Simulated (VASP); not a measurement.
Run report: GaBPN, geometry relaxation (part 6 of 6)

GaBPN (interface cell, 16 atoms in the cell); Kohn-Sham DFT of a periodic cell, LDA, VASP PAW LDA potentials, recommended, no spin polarisation (VASP 6.6.1); cutoff 220 eV, 3×2×1 k-mesh, Gaussian smearing of 0.05 eV. 

Geometry of the input (Å; fractional positions):
```
3.1958  0.0000  -0.0000
0.0000  4.5196  0.0000
-0.0000  0.0000  12.7834
B  0.0000  0.0000  0.0000
B  0.5000  0.5000  0.1258
B  -0.0000  0.0000  0.2515
B  0.5000  0.5000  0.3773
P  -0.0000  0.2500  0.1258
P  0.5000  0.7500  -0.0000
P  -0.0000  0.2500  0.3773
P  0.5000  0.7500  0.2515
Ga -0.0000  0.0000  0.5031
Ga 0.5000  0.5000  0.6273
Ga -0.0000  0.0000  0.7515
Ga 0.5000  0.5000  0.8758
N  -0.0000  0.2500  0.6273
N  0.5000  0.7500  0.5031
N  -0.0000  0.2500  0.8758
N  0.5000  0.7500  0.7515
```

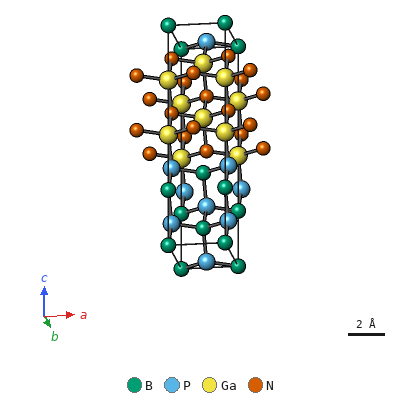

Fig. 1: The structure as given in the input (ball-and-stick view of the cell of the calculation, seen at an oblique angle; bonded neighbours outside the cell are drawn too). An atom can appear more than once, as a periodic image.

### Results in brief

| quantity | value |
| --- | --- |
| outcome | converged |
| electrons treated | 104 |
| free energy | −112.2643 eV |
| gap on the k-point mesh | 1.17 eV |
| final volume | 169.87 Å³ |
| largest force (length of the vector) at the end | 0.019 eV/Å |
| wall time | 55 s (CPU time 7.1 min) |
| peak memory | 0.13 GiB |

The mesh needn't hold the band edges, so the true gap of this method can differ. The k-point mesh may be coarse for a cell of this size, so the results may not be converged. The volume changed by more than 5 % on the plane waves of the start, so the result carries a basis error; a second relaxation from the end is advised.

Hardware: 8 MPI ranks of AMD EPYC 7R13 (Zen 3). The host was shared with other jobs.

Checking the settings:

A setting needs another look in the VASP run above. ENCUT = 220 eV lies below the default cutoff (ENMAX) of the N potential. An incomplete basis shows most in the stress, where it acts as a false pressure (Pulay stress), and so also in a relaxed cell. The usual choice for stresses is about 1.3 times the largest ENMAX.

The run was repeated with this line in the INCAR, and nothing else changed:

```
ENCUT = 520
```

|  | first run | second run |
| --- | --- | --- |
| relaxed volume per atom (Å³) | 10.62 | 11.40 |
| relaxed length of the third cell vector (Å) | 11.761 | 12.626 |
| gap on the k mesh (eV) | 1.17 | 1.39 |

With the change the relaxed volume per atom grows by 0.78 Å³ (7.3 %) and the gap rises by 0.22 eV. As far as this setting goes, the second run's values are the better ones. The other settings and the input cell are as before, and weren't tested. The table's cell vectors are those of the input file, which needn't be the axes named or drawn above. Both runs hold part of the cell fixed (LATTICE_CONSTRAINTS).

Both runs used VASP 6.6.1, the later one in a build with local bug fixes that don't change this comparison. The second took 14 min on one core of an Intel Xeon Platinum 8259CL, on a shared host.

Command line:

```sh
cat potpaw_LDA.64/B/POTCAR potpaw_LDA.64/P/POTCAR potpaw_LDA.64/Ga_d/POTCAR potpaw_LDA.64/N/POTCAR > POTCAR
mpirun -np 8 vasp_std > vasp.out
```
